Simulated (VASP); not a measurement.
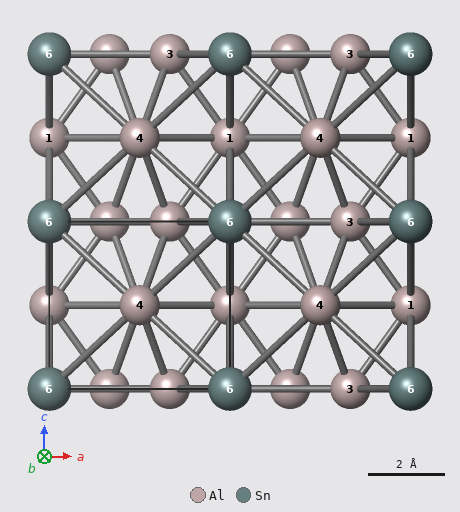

Starting structure of crystalline Al₅Sn (a generated structure, set up in P6/mmm). Style: ball-and-stick. Shown: the cell of the calculation, repeated 2 × 1 × 2 with one cell outlined, along the b axis.

The run lets cell and atoms move.

Theory: Kohn-Sham DFT of a periodic cell, PBE, VASP PAW PBE potentials, recommended (VASP).

Input file:
```
PREC = Accurate
ENCUT = 600
EDIFF = 1E-6
ISMEAR = 0
SIGMA = 0.1
LREAL = F
LASPH = T
NELM = 100
ALGO = Fast
ISIF = 3
LWAVE = F
LCHARG = F
GGA = PE
IBRION = 2
NSW = 100
EDIFFG = -0.01
```

Run as
```bash
cat potpaw_PBE.64/Al/POTCAR potpaw_PBE.64/Sn_d/POTCAR > POTCAR
mpirun -np 1 vasp_std > vasp.out
```

The structure:
```
CELL_PARAMETERS angstrom
5.55897 0.00000 0.00000
-2.77949 4.81421 0.00000
0.00000 0.00000 4.46376
ATOMIC_POSITIONS crystal
Al 0.00000 0.50000 0.50000
Al 0.33333 0.66667 0.00000
Al 0.66667 0.33333 0.00000
Al 0.50000 0.00000 0.50000
Al 0.50000 0.50000 0.50000
Sn 0.00000 0.00000 0.00000
```

Question: What does the optimiser find from here?

Answer: Over 4 geometry steps the energy falls by 3.6 meV per atom. All forces vanish by symmetry, so only the cell relaxes. The pressure goes from −0.03 to 0.03 GPa. No atom moves by more than 0.005 Å relative to the cell. Cell: a = b 5.559 → 5.499 Å (−1.1 %), c 4.464 → 4.543 Å (+1.8 %). Volume −0.4 %. Among the contacts that change: Al2–Sn6 3.209 → 3.175 Å, Al1–Al4 2.779 → 2.749 Å, Al1–Al2 2.749 → 2.771 Å. The space group stays P6/mmm (No. 191). It ran on 1 thread of Intel(R) Xeon(R) Platinum 8559C (Emerald Rapids) (shared host).

Step by step:

```json
{"step": "0", "E − E(0), meV/atom": "0.00", "pressure, GPa": "-0.03", "volume, Å³/atom": "19.910"}
{"step": "1", "E − E(0), meV/atom": "-3.02", "pressure, GPa": "-0.15", "volume, Å³/atom": "19.896"}
{"step": "2", "E − E(0), meV/atom": "-3.54", "pressure, GPa": "-0.13", "volume, Å³/atom": "19.886"}
{"step": "3", "E − E(0), meV/atom": "-3.54", "pressure, GPa": "-0.15", "volume, Å³/atom": "19.886"}
{"step": "4", "E − E(0), meV/atom": "-3.56", "pressure, GPa": "0.03", "volume, Å³/atom": "19.826"}
```

The end point in the same view:

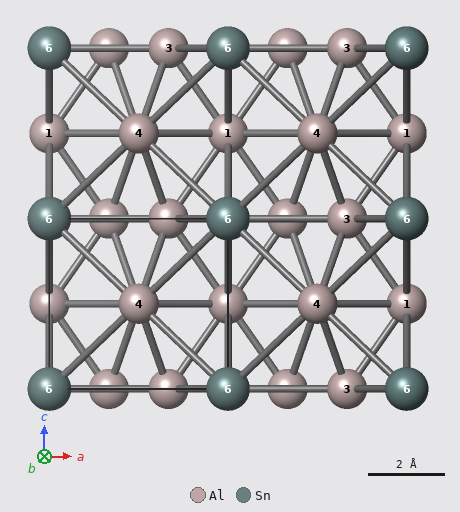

Cost: the PBE cell relaxation behind this (6 atoms in its input) needed 4.8 min on one MPI rank of Intel Xeon Platinum 8559C (Emerald Rapids). The machine was shared, so the time is rough.

Refining the calculation:

The output of the VASP run above holds a warning:

```
Your highest band is occupied at some k-points! Unless you are
performing a calculation for an insulator or semiconductor, without
unoccupied bands, you have included TOO FEW BANDS!! Please increase
the parameter NBANDS in file INCAR to ensure that the highest band
is unoccupied at all k-points. It is always recommended to include
a few unoccupied bands to accelerate the convergence of
molecular-dynamics runs (even for insulators or semiconductors),
since the presence of unoccupied bands improves wavefunction
prediction and helps to suppress 'band-crossings'.
```

With 18 bands the highest one wasn't always empty. A run without an empty band can't tell whether further states should be occupied, and if they should, its results are off.

The run was repeated with this line in the INCAR, all else as before:

```
NBANDS = 26
```

The warning no longer appears.

|  | first run | second run |
| --- | --- | --- |
| relaxed volume per atom (Å³) | 19.83 | 19.82 |
| relaxed length of the first cell vector (Å) | 5.499 | 5.498 |
| relaxed length of the third cell vector (Å) | 4.543 | 4.544 |

Here the values hardly move, which could only be known by checking.

Both runs used VASP 6.6.1, the later one in a build with local bug fixes. The second took 7.1 min on one core of an Intel Xeon 6975P-C, on a shared host.
